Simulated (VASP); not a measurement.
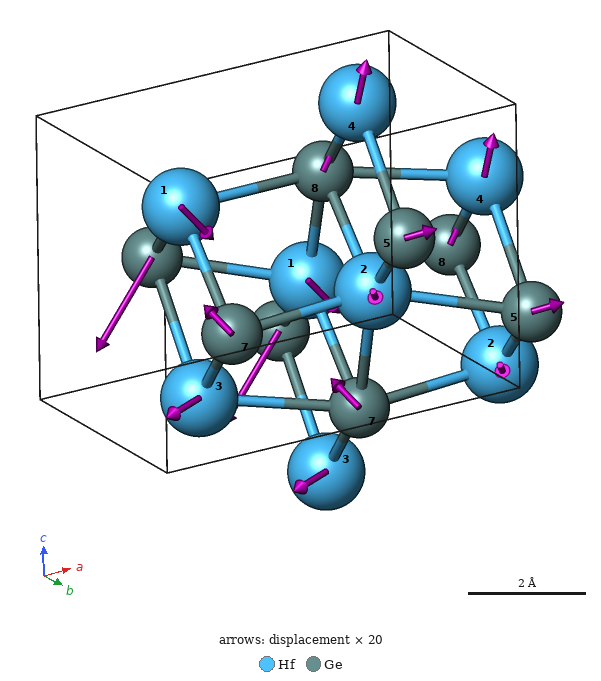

A relaxation of a crystal of HfGe (a generated structure, set up in P1). The starting structure is drawn; purple arrows show the displacements (the part carried along by the change of the cell is left out), 20 times their true length.

The picture is a ball-and-stick view of the cell of the calculation, repeated 1 × 2 × 1 with one cell outlined, seen from a free direction.

The run lets cell and atoms move.

Computed with VASP 6.6.1, Kohn-Sham DFT of a periodic cell, PBE, VASP PAW PBE potentials, recommended.

The input:
```
PREC = Normal
ENCUT = 520
EDIFF = 1E-5
ISMEAR = 0
SIGMA = 0.15
LREAL = Auto
LASPH = True
NELM = 80
ALGO = Fast
ISIF = 3
LWAVE = False
LCHARG = False
GGA = PE
IBRION = 2
NSW = 110
EDIFFG = -0.03
ISYM = 0
KPAR = 4
```

Run as
```bash
cat potpaw_PBE.64/Hf_pv/POTCAR potpaw_PBE.64/Ge_d/POTCAR > POTCAR
mpirun -np 4 vasp_std > vasp.out
```

Question: Atoms of which element are displaced furthest, and by how much?

Answer: Germanium: up to 0.096 Å, against 0.051 Å for hafnium.

Question: What did the optimiser do to the structure, and how much energy did it gain?

Answer: The atom that moves furthest relative to the cell is a Ge atom (0.096 Å along [−1 0 −2]). Largest moves by element: Ge 0.096 Å, Hf 0.051 Å. The volume changes by −3.7 %, with a 7.216 → 6.993 Å (−3.1 %), b 4.013 → 3.943 Å (−1.7 %), c 5.297 → 5.354 Å (+1.1 %), β 90.9° → 90.0°, γ 89.6° → 90.0°. Near-neighbour distances that change, for instance: Hf–Hf 3.619 → 3.496 Å, Ge–Hf 3.144 → 3.024 Å, Ge–Hf 2.868 → 2.758 Å, Ge–Ge 2.784 → 2.683 Å. The space group (tolerance 0.01 Å) goes from P1 (No. 1) to Pnma (No. 62). Over 18 geometry steps the energy falls by 31.7 meV per atom. The largest force component goes from 0.6 to 0.01 eV/Å. Pressure: −3.82 GPa at the start and 0.08 GPa at the end.

The PBE cell relaxation behind this (8 atoms in its input) needed 4.9 min on 4 MPI ranks of Intel Xeon 6975P-C (Granite Rapids). The host was shared with other jobs, which can slow a run.

Refining the calculation:

The output of the VASP run above holds a warning:

```
You have a (more or less) 'small supercell' and for smaller cells
it is recommended to use the reciprocal-space projection scheme!
The real-space optimization is not efficient for small cells and it
is also less accurate ...
Therefore, set LREAL=.FALSE. in the INCAR file.
```

LREAL = Auto evaluates the projectors on a real-space grid. That approximation is meant to save time in large cells, and LREAL = .FALSE. avoids its error.

The run was repeated with this line in the INCAR, all else as before:

```
LREAL = .FALSE.
```

The warning no longer appears.

|  | first run | second run |
| --- | --- | --- |
| relaxed length of the first cell vector (Å) | 6.993 | 6.992 |
| relaxed length of the second cell vector (Å) | 3.943 | 3.944 |
| relaxed length of the third cell vector (Å) | 5.354 | 5.353 |

Here the values hardly move, which could only be known by checking. The table's cell vectors are those of the input file, which needn't be the axes named or drawn above.

Both runs used VASP 6.6.1, the later one in a build with local bug fixes. The second took 32 min on one core of an Intel Xeon Platinum 8259CL, on a shared host.
